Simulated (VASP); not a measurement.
## GaN: geometry relaxation (part 1 of 3)

The run: geometry relaxation of GaN (4 atoms in the cell). Method and program: Kohn-Sham DFT of a periodic cell, PBE, VASP PAW PBE potentials, recommended, no spin polarisation (VASP 6.6.1).

The structure derives from an entry of the Crystallography Open Database.

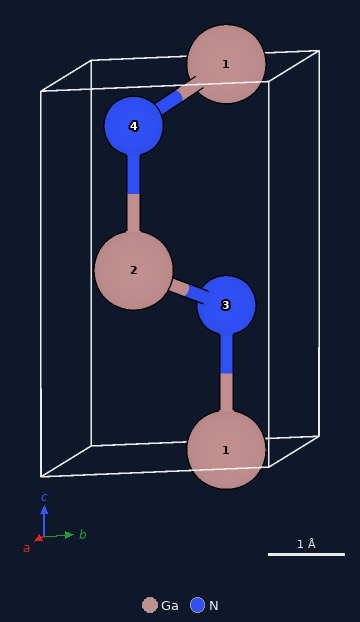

Figure 1. The input geometry (ball-and-stick view of the cell of the calculation, seen slightly off an axis; atoms are numbered from 1 in the order of the input).

INCAR
```
PREC = Accurate
ENCUT = 350
EDIFF = 1E-7
ISMEAR = 0
SIGMA = 0.02
LREAL = False
LASPH = True
NELM = 60
ALGO = Fast
ISIF = 3
LWAVE = False
LCHARG = False
GGA = PE
IBRION = 2
NSW = 80
EDIFFG = -0.002
```

KPOINTS
```
regular mesh
0
Gamma
  12 12 6
```

POSCAR
```
GaN
1.0
    3.1800000000      0.0000000000      0.0000000000
   -1.5900000000      2.7539607800      0.0000000000
    0.0000000000      0.0000000000      5.1660000000
Ga N
2 2
Direct
    0.3333333300      0.6666666700      0.0000000000
    0.6666666700      0.3333333300      0.5000000000
    0.3333333300      0.6666666700      0.3750000000
    0.6666666700      0.3333333300      0.8750000000
```

Run on 1 thread of Intel Xeon @ 2.50GHz (Skylake/Cascade Lake), 64 GiB of memory available, shared host.

Launched with:
```bash
mpirun -np 1 vasp_std > vasp.out
```

OSZICAR
```
N       E                     dE             d eps       ncg     rms          rms(c)
DAV:   1     0.233488378581E+03    0.23349E+03   -0.14845E+04  3522   0.243E+03
DAV:   2    -0.872172657651E+00   -0.23436E+03   -0.22688E+03  3790   0.440E+02
DAV:   3    -0.272911211533E+02   -0.26419E+02   -0.26249E+02  3908   0.134E+02
DAV:   4    -0.281246029348E+02   -0.83348E+00   -0.83196E+00  4662   0.255E+01
DAV:   5    -0.281364207335E+02   -0.11818E-01   -0.11816E-01  3798   0.266E+00    0.107E+01
RMM:   6    -0.240910513267E+02    0.40454E+01   -0.12080E+01  3936   0.194E+01    0.346E+00
RMM:   7    -0.242683190897E+02   -0.17727E+00   -0.26902E+00  4127   0.925E+00    0.268E+00
RMM:   8    -0.242623132423E+02    0.60058E-02   -0.24334E-01  3859   0.376E+00    0.616E-01
RMM:   9    -0.242550727843E+02    0.72405E-02   -0.81140E-02  4904   0.161E+00    0.297E-01
RMM:  10    -0.242593862552E+02   -0.43135E-02   -0.56548E-02  4013   0.117E+00    0.364E-01
RMM:  11    -0.242562885091E+02    0.30977E-02   -0.10157E-02  4110   0.846E-01    0.420E-02
RMM:  12    -0.242564215787E+02   -0.13307E-03   -0.12839E-03  4341   0.253E-01    0.195E-02
RMM:  13    -0.242564485368E+02   -0.26958E-04   -0.29253E-04  4943   0.113E-01    0.122E-02
RMM:  14    -0.242564703616E+02   -0.21825E-04   -0.17206E-04  3852   0.706E-02    0.204E-02
RMM:  15    -0.242564558318E+02    0.14530E-04   -0.42610E-05  4396   0.406E-02    0.487E-03
RMM:  16    -0.242564567067E+02   -0.87488E-06   -0.99036E-06  4078   0.171E-02    0.379E-03
RMM:  17    -0.242564568749E+02   -0.16826E-06   -0.41774E-06  3439   0.106E-02    0.378E-03
RMM:  18    -0.242564569949E+02   -0.12002E-06   -0.11792E-06  3082   0.595E-03    0.349E-03
RMM:  19    -0.242564573269E+02   -0.33199E-06   -0.20736E-06  3487   0.839E-03    0.304E-03
RMM:  20    -0.242564582634E+02   -0.93643E-06   -0.18807E-06  3325   0.697E-03    0.606E-03
RMM:  21    -0.242564585692E+02   -0.30585E-06   -0.32473E-07  2734   0.421E-03    0.679E-03
RMM:  22    -0.242564573928E+02    0.11764E-05   -0.14536E-06  3417   0.653E-03    0.313E-03
RMM:  23    -0.242564572369E+02    0.15590E-06   -0.55754E-07  2850   0.390E-03    0.163E-03
RMM:  24    -0.242564571970E+02    0.39852E-07   -0.14121E-07  2218   0.277E-03
   1 F= -.24256457E+02 E0= -.24256457E+02  d E =-.242565E+02
       N       E                     dE             d eps       ncg     rms          rms(c)
DAV:   1    -0.243299729898E+02   -0.73516E-01   -0.20542E+00  4692   0.250E+01    0.179E+00
RMM:   2    -0.242712922813E+02    0.58681E-01   -0.20279E-01  3959   0.530E+00    0.864E-01
RMM:   3    -0.242553344664E+02    0.15958E-01   -0.65331E-02  4063   0.265E+00    0.183E-01
RMM:   4    -0.242555155640E+02   -0.18110E-03   -0.15791E-02  4737   0.106E+00    0.113E-01
RMM:   5    -0.242551516812E+02    0.36388E-03   -0.30727E-03  4656   0.479E-01    0.522E-02
RMM:   6    -0.242550913810E+02    0.60300E-04   -0.49960E-04  4585   0.198E-01    0.167E-02
RMM:   7    -0.242551307037E+02   -0.39323E-04   -0.39399E-04  4041   0.140E-01    0.327E-02
RMM:   8    -0.242550942608E+02    0.36443E-04   -0.13411E-04  4131   0.967E-02    0.343E-03
RMM:   9    -0.242550984591E+02   -0.41984E-05   -0.43917E-05  4716   0.463E-02    0.798E-03
RMM:  10    -0.242550967569E+02    0.17022E-05   -0.37029E-06  3912   0.156E-02    0.360E-03
RMM:  11    -0.242550966811E+02    0.75804E-07   -0.29108E-06  3641   0.117E-02    0.498E-04
RMM:  12    -0.242550967846E+02   -0.10353E-06   -0.56650E-07  3085   0.604E-03    0.103E-03
RMM:  13    -0.242550967826E+02    0.20109E-08   -0.12793E-07  2131   0.358E-03
   2 F= -.24255097E+02 E0= -.24255097E+02  d E =0.136041E-02
       N       E                     dE             d eps       ncg     rms          rms(c)
DAV:   1    -0.242814940305E+02   -0.26397E-01   -0.61283E-01  4858   0.141E+01    0.965E-01
RMM:   2    -0.242645177113E+02    0.16976E-01   -0.59348E-02  3970   0.287E+00    0.470E-01
RMM:   3    -0.242596959150E+02    0.48218E-02   -0.19870E-02  4015   0.150E+00    0.934E-02
RMM:   4    -0.242597580413E+02   -0.62126E-04   -0.47189E-03  4741   0.584E-01    0.588E-02
RMM:   5    -0.242596447520E+02    0.11329E-03   -0.89466E-04  4589   0.263E-01    0.281E-02
RMM:   6    -0.242596283725E+02    0.16379E-04   -0.15441E-04  4657   0.110E-01    0.105E-02
RMM:   7    -0.242596354708E+02   -0.70983E-05   -0.95084E-05  4069   0.693E-02    0.141E-02
RMM:   8    -0.242596291475E+02    0.63233E-05   -0.27534E-05  4215   0.453E-02    0.200E-03
RMM:   9    -0.242596301001E+02   -0.95258E-06   -0.90501E-06  4610   0.224E-02    0.332E-03
RMM:  10    -0.242596297908E+02    0.30928E-06   -0.97202E-07  3298   0.848E-03    0.107E-03
RMM:  11    -0.242596297561E+02    0.34707E-07   -0.71856E-07  3049   0.685E-03
   3 F= -.24259630E+02 E0= -.24259630E+02  d E =-.317256E-02
       N       E                     dE             d eps       ncg     rms          rms(c)
DAV:   1    -0.242596346380E+02   -0.48472E-05   -0.17355E-04  4714   0.232E-01    0.161E-02
RMM:   2    -0.242596299007E+02    0.47373E-05   -0.16871E-05  3959   0.487E-02    0.787E-03
RMM:   3    -0.242596283854E+02    0.15153E-05   -0.54563E-06  4020   0.249E-02    0.154E-03
RMM:   4    -0.242596283469E+02    0.38532E-07   -0.13775E-06  3749   0.101E-02    0.956E-04
RMM:   5    -0.242596282979E+02    0.48962E-07   -0.26939E-07  2394   0.557E-03
   4 F= -.24259628E+02 E0= -.24259628E+02  d E =-.317110E-02
       N       E                     dE             d eps       ncg     rms          rms(c)
DAV:   1    -0.242597821239E+02   -0.15378E-03   -0.14672E-02  4808   0.145E+00    0.819E-02
RMM:   2    -0.242596897153E+02    0.92409E-04   -0.64026E-04  4029   0.278E-01    0.376E-02
RMM:   3    -0.242596685894E+02    0.21126E-04   -0.18445E-04  4126   0.134E-01    0.987E-03
RMM:   4    -0.242596700000E+02   -0.14106E-05   -0.39247E-05  4567   0.529E-02    0.879E-03
RMM:   5    -0.242596686467E+02    0.13533E-05   -0.83411E-06  4622   0.239E-02    0.242E-03
RMM:   6    -0.242596683296E+02    0.31715E-06   -0.13493E-06  3975   0.126E-02    0.120E-03
RMM:   7    -0.242596683373E+02   -0.77080E-08   -0.75011E-07  3078   0.633E-03
   5 F= -.24259668E+02 E0= -.24259668E+02  d E =-.400394E-04
       N       E                     dE             d eps       ncg     rms          rms(c)
DAV:   1    -0.242596703733E+02   -0.20437E-05   -0.18718E-04  5198   0.172E-01    0.906E-03
RMM:   2    -0.242596692619E+02    0.11114E-05   -0.85897E-06  4015   0.321E-02    0.415E-03
RMM:   3    -0.242596690628E+02    0.19912E-06   -0.22276E-06  3860   0.150E-02    0.115E-03
RMM:   4    -0.242596691095E+02   -0.46692E-07   -0.47482E-07  2575   0.651E-03
   6 F= -.24259669E+02 E0= -.24259669E+02  d E =-.408116E-04
       N       E                     dE             d eps       ncg     rms          rms(c)
DAV:   1    -0.242596692357E+02   -0.17293E-06   -0.26995E-05  5016   0.648E-02    0.352E-03
RMM:   2    -0.242596690705E+02    0.16519E-06   -0.13366E-06  3697   0.128E-02    0.163E-03
RMM:   3    -0.242596690036E+02    0.66978E-07   -0.33051E-07  2310   0.615E-03
   7 F= -.24259669E+02 E0= -.24259669E+02  d E =-.407057E-04
       N       E                     dE             d eps       ncg     rms          rms(c)
DAV:   1    -0.242596691484E+02   -0.77848E-07   -0.92162E-06  4716   0.349E-02    0.203E-03
RMM:   2    -0.242596690874E+02    0.60984E-07   -0.41618E-07  2655   0.716E-03
   8 F= -.24259669E+02 E0= -.24259669E+02  d E =-.407895E-04
       N       E                     dE             d eps       ncg     rms          rms(c)
DAV:   1    -0.242598012808E+02   -0.13213E-03   -0.70989E-03  4502   0.110E+00    0.765E-02
RMM:   2    -0.242597081562E+02    0.93125E-04   -0.41533E-04  4011   0.239E-01    0.385E-02
RMM:   3    -0.242596813826E+02    0.26774E-04   -0.15551E-04  4105   0.128E-01    0.841E-03
RMM:   4    -0.242596834350E+02   -0.20525E-05   -0.44280E-05  4565   0.555E-02    0.521E-03
RMM:   5    -0.242596834670E+02   -0.31984E-07   -0.56911E-06  4498   0.205E-02    0.128E-03
RMM:   6    -0.242596835190E+02   -0.51941E-07   -0.99487E-07  3585   0.101E-02
   9 F= -.24259684E+02 E0= -.24259684E+02  d E =-.144315E-04
       N       E                     dE             d eps       ncg     rms          rms(c)
DAV:   1    -0.242596932360E+02   -0.97690E-05   -0.47710E-04  4584   0.285E-01    0.200E-02
RMM:   2    -0.242596869140E+02    0.63220E-05   -0.27860E-05  4012   0.616E-02    0.100E-02
RMM:   3    -0.242596849237E+02    0.19903E-05   -0.10761E-05  4107   0.331E-02    0.230E-03
RMM:   4    -0.242596849424E+02   -0.18755E-07   -0.28796E-06  4258   0.142E-02    0.135E-03
RMM:   5    -0.242596848869E+02    0.55517E-07   -0.37074E-07  2748   0.586E-03
  10 F= -.24259685E+02 E0= -.24259685E+02  d E =-.157995E-04
       N       E                     dE             d eps       ncg     rms          rms(c)
DAV:   1    -0.242596853641E+02   -0.42164E-06   -0.31041E-05  4750   0.716E-02    0.506E-03
RMM:   2    -0.242596849307E+02    0.43337E-06   -0.18718E-06  3810   0.159E-02    0.255E-03
RMM:   3    -0.242596848413E+02    0.89341E-07   -0.63173E-07  2999   0.868E-03
  11 F= -.24259685E+02 E0= -.24259685E+02  d E =-.157539E-04
       N       E                     dE             d eps       ncg     rms          rms(c)
DAV:   1    -0.242596851588E+02   -0.22816E-06   -0.12374E-05  4396   0.448E-02    0.323E-03
RMM:   2    -0.242596849962E+02    0.16268E-06   -0.72667E-07  3426   0.999E-03    0.159E-03
RMM:   3    -0.242596849211E+02    0.75027E-07   -0.25881E-07  2066   0.550E-03
  12 F= -.24259685E+02 E0= -.24259685E+02  d E =-.158337E-04
       N       E                     dE             d eps       ncg     rms          rms(c)
DAV:   1    -0.242596849465E+02    0.49649E-07   -0.30141E-06  4322   0.217E-02    0.158E-03
RMM:   2    -0.242596848979E+02    0.48585E-07   -0.18428E-07  1788   0.497E-03
  13 F= -.24259685E+02 E0= -.24259685E+02  d E =-.158105E-04
       N       E                     dE             d eps       ncg     rms          rms(c)
DAV:   1    -0.242597068437E+02   -0.21897E-04   -0.73425E-04  3684   0.246E-01    0.291E-02
RMM:   2    -0.242596932908E+02    0.13553E-04   -0.53164E-05  3984   0.861E-02    0.171E-02
RMM:   3    -0.242596849462E+02    0.83446E-05   -0.21092E-05  4033   0.354E-02    0.201E-03
RMM:   4    -0.242596851678E+02   -0.22161E-06   -0.33345E-06  4586   0.164E-02    0.146E-03
RMM:   5    -0.242596851774E+02   -0.95761E-08   -0.44335E-07  2609   0.541E-03
  14 F= -.24259685E+02 E0= -.24259685E+02  d E =-.279440E-06
       N       E                     dE             d eps       ncg     rms          rms(c)
DAV:   1    -0.242596922997E+02   -0.71319E-05   -0.18975E-04  3512   0.124E-01    0.148E-02
RMM:   2    -0.242596887381E+02    0.35616E-05   -0.13882E-05  3995   0.440E-02    0.868E-03
RMM:   3    -0.242596866291E+02    0.21090E-05   -0.55178E-06  4034   0.181E-02    0.103E-03
RMM:   4    -0.242596866792E+02   -0.50075E-07   -0.80453E-07  3495   0.847E-03
  15 F= -.24259687E+02 E0= -.24259687E+02  d E =-.178128E-05
```

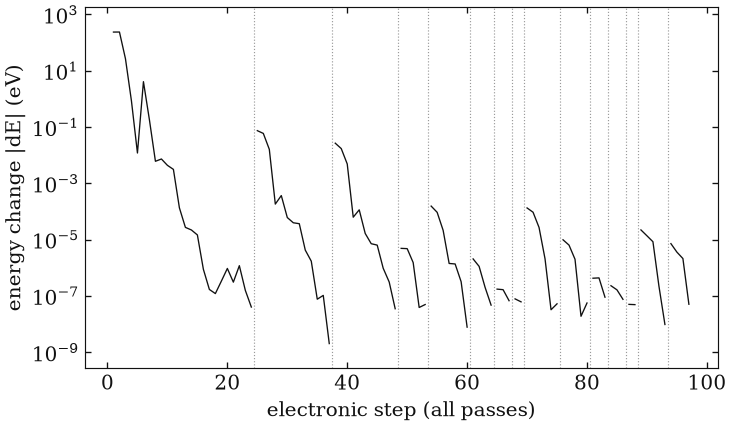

Figure 2. Convergence of the self-consistent field: energy change |dE| against the electronic step. Each stretch between dotted lines is the SCF of one geometry step of a relaxation. The 15 ionic steps take 2 to 24 electronic steps each. The density is held fixed in the first few steps, and dE rises again when its update begins.

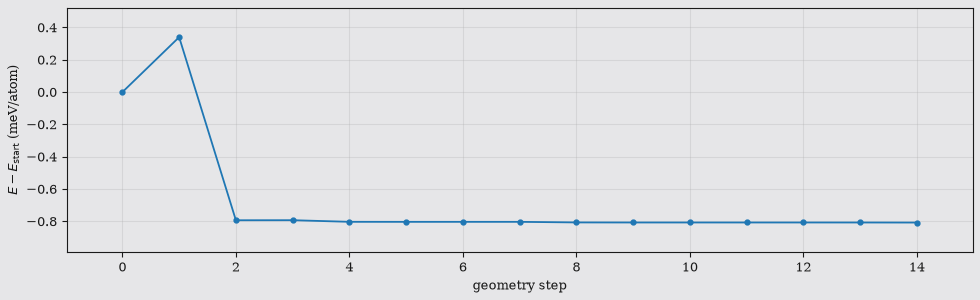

Figure 3. Progress of the relaxation, step by step (steps are counted from 0). The largest moves relative to the cell, 0.004 Å, are those of Ga1, Ga2, N3 and N4. By element the largest moves are N 0.004 Å, Ga 0.004 Å. The volume changes by −0.7 %, with a = b 3.180 → 3.170 Å (−0.3 %), c 5.166 → 5.163 Å (−0.1 %). Among the contacts that change: Ga1–N4 1.946 → 1.938 Å, Ga1–N3 1.937 → 1.944 Å. The space group stays P6_3mc (No. 186). The energy falls by 0.8 meV per atom in 14 geometry steps. The largest force component goes from 0.13 to under 0.0001 eV/Å. (Atoms are counted from 1 in the order of the input.)

Parts of OUTCAR
```
PREC = Accurate
   ENCUT = 350
   EDIFF = 1E-7
   ISMEAR = 0
   LREAL = False
   LASPH = True
   NELM = 60
   ISIF = 3
   GGA = PE
   IBRION = 2
   NSW = 80
   EDIFFG = -0.002

 ion  position               nearest neighbor table
   1  0.333  0.667  0.000-   3 1.94   4 1.95   4 1.95   4 1.95
   2  0.667  0.333  0.500-   4 1.94   3 1.95   3 1.95   3 1.95
   3  0.333  0.667  0.375-   1 1.94   2 1.95   2 1.95   2 1.95
   4  0.667  0.333  0.875-   2 1.94   1 1.95   1 1.95   1 1.95

  LATTYP: Found a hexagonal cell.
 ALAT       =     3.1800000000
 C/A-ratio  =     1.6245283019

  Lattice vectors:

 A1 = (   3.1800000000,   0.0000000000,   0.0000000000)
 A2 = (  -1.5900000000,   2.7539607800,   0.0000000000)
 A3 = (   0.0000000000,   0.0000000000,   5.1660000000)

Analysis of symmetry for initial positions (statically):
=====================================================================
 Subroutine PRICEL returns:
 Original cell was already a primitive cell.

 Routine SETGRP: Setting up the symmetry group for a
 hexagonal supercell.

 Subroutine GETGRP returns: Found 12 space group operations
 (whereof  6 operations were pure point group operations)
 out of a pool of 24 trial point group operations.

The static configuration has the point symmetry C_3v.
 The point group associated with its full space group is C_6v.

Analysis of symmetry for dynamics (positions and initial velocities):
=====================================================================
 Subroutine PRICEL returns:
 Original cell was already a primitive cell.

 Routine SETGRP: Setting up the symmetry group for a
 hexagonal supercell.

 Subroutine GETGRP returns: Found 12 space group operations
 (whereof  6 operations were pure point group operations)
 out of a pool of 24 trial point group operations.

The dynamic configuration has the point symmetry C_3v.
 The point group associated with its full space group is C_6v.

 Subroutine INISYM returns: Found 12 space group operations
 (whereof  6 operations are pure point group operations),
 and found     1 'primitive' translations

----------------------------------------------------------------------------------------

                                     Primitive cell

  volume of cell :      45.2417

  direct lattice vectors                    reciprocal lattice vectors
     3.180000000  0.000000000  0.000000000     0.314465409  0.181556689  0.000000000
    -1.590000000  2.753960780  0.000000000     0.000000000  0.363113377  0.000000000
     0.000000000  0.000000000  5.166000000     0.000000000  0.000000000  0.193573364

  length of vectors
     3.180000000  3.179999997  5.166000000     0.363113377  0.363113377  0.193573364

  position of ions in fractional coordinates (direct lattice)
     0.333333330  0.666666670  0.000000000
     0.666666670  0.333333330  0.500000000
     0.333333330  0.666666670  0.375000000
     0.666666670  0.333333330  0.875000000

  ion indices of the primitive-cell ions
   primitive index   ion index
                 1           1
                 2           2
                 3           3
                 4           4

----------------------------------------------------------------------------------------

 KPOINTS: regular mesh
```

(Continued in part 2 of 3.)

Time and hardware: the PBE cell relaxation behind this (4 atoms in its input) took 4.5 min of wall time on one MPI rank of Intel Xeon Platinum 8259CL (Skylake/Cascade Lake). The machine was shared with other jobs.

Checking the settings:

A setting needs another look in the VASP run above. ENCUT = 350 eV lies below the default cutoff (ENMAX) of the N potential. An incomplete basis shows most in the stress, where it acts as a false pressure (Pulay stress), and so also in a relaxed cell. The usual choice for stresses is about 1.3 times the largest ENMAX.

So the calculation was run again with this line in the INCAR, all else as before:

```
ENCUT = 520
```

|  | first run | second run |
| --- | --- | --- |
| relaxed volume per atom (Å³) | 11.23 | 11.76 |
| relaxed length of the first cell vector (Å) | 3.170 | 3.219 |
| relaxed length of the third cell vector (Å) | 5.163 | 5.244 |
| gap on the k mesh (eV) | 1.99 | 1.71 |

With the change the relaxed volume per atom grows by 0.53 Å³ (4.7 %) and the gap falls by 0.28 eV. As far as this setting goes, the second run's values are the better ones. The other settings and the input cell are as before, and weren't tested.

Both runs used VASP 6.6.1, the later one in a build with local bug fixes that don't change this comparison. The second took 5.6 min on one core of an Intel Xeon Platinum 8259CL, on a shared host.
